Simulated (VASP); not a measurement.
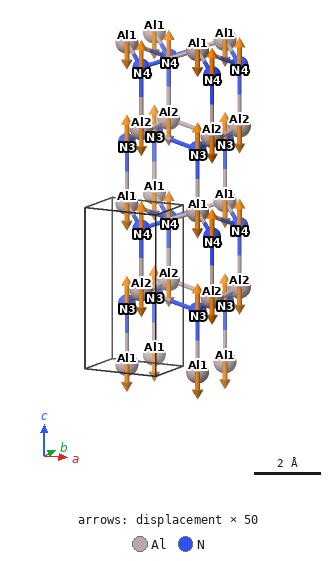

This is a relaxation of a crystal of AlN (set up in P6_3mc). The starting structure is drawn; orange arrows show the displacements (the part carried along by the change of the cell is left out), 50 times their true length.

Style: ball-and-stick. Shown: the cell of the calculation, repeated 2 × 2 × 2 with one cell outlined, slightly off an axis.

The run lets cell and atoms move.

The calculation used Kohn-Sham DFT of a periodic cell, PBE, VASP PAW PBE potentials, recommended (VASP 6.6.1).

The input:
```
ALGO = Normal
EDIFF = 1E-7
EDIFFG = -0.002
ENCUT = 200
GGA = PE
IBRION = 2
ISIF = 3
ISMEAR = 0
LASPH = T
LCHARG = F
LREAL = F
LWAVE = F
NELM = 80
NSW = 80
PREC = Accurate
SIGMA = 0.02
```

Run as
```bash
cat potpaw_PBE.64/Al/POTCAR potpaw_PBE.64/N/POTCAR > POTCAR
mpirun -np 1 vasp_std > vasp.out
```

What happened in the run?

Answer. The largest moves relative to the cell, 0.017 Å, are those of Al1, Al2, N3 and N4. N4 goes along +c. Largest moves by element: N 0.017 Å, Al 0.017 Å. The volume changes by −18.1 %, with a = b 3.113 → 2.927 Å (−6.0 %), c 4.981 → 4.613 Å (−7.4 %). Near-neighbour distances that change, for instance: Al1–N4 1.894 → 1.768 Å, Al1–N3 1.893 → 1.787 Å. The space group stays P6_3mc (No. 186). Over 20 geometry steps the energy falls by 465 meV per atom. Largest force component: 0.17 eV/Å at the start, 0.00041 eV/Å at the end. The pressure goes from −68.72 to 0.00 GPa. At step 1 the optimiser overshot: the energy rose above the start, and later steps came back. The volume changes by over a tenth within one run on a fixed set of plane waves, so the end point should be relaxed again from the new cell.

Cost: the PBE cell relaxation behind this (4 atoms in its input) took 64 s of wall time on one MPI rank of Intel Xeon Platinum 8488C (Sapphire Rapids). The host was shared with other jobs, which can slow a run.

A second look at the settings:

A setting needs another look in the VASP run above. ENCUT = 200 eV lies below the default cutoff (ENMAX) of the N potential. An incomplete basis shows most in the stress, where it acts as a false pressure (Pulay stress), and so also in a relaxed cell. The usual choice for stresses is about 1.3 times the largest ENMAX.

The run was repeated with this line in the INCAR, all else as before:

```
ENCUT = 520
```

|  | first run | second run |
| --- | --- | --- |
| relaxed volume per atom (Å³) | 8.56 | 10.63 |
| relaxed length of the first cell vector (Å) | 2.927 | 3.129 |
| relaxed length of the third cell vector (Å) | 4.613 | 5.016 |
| gap on the k mesh (eV) | 5.11 | 4.06 |

With the change the relaxed volume per atom grows by 2.07 Å³ (24 %) and the gap falls by 1.05 eV. As far as this setting goes, the second run's values are the better ones. The other settings and the input cell are as before, and weren't tested. The table's cell vectors are those of the input file, which needn't be the axes named or drawn above.

Both runs used VASP 6.6.1, the later one in a build with local bug fixes that don't change this comparison. The second took 60 s on one core of an Intel Xeon 6975P-C, on a shared host.
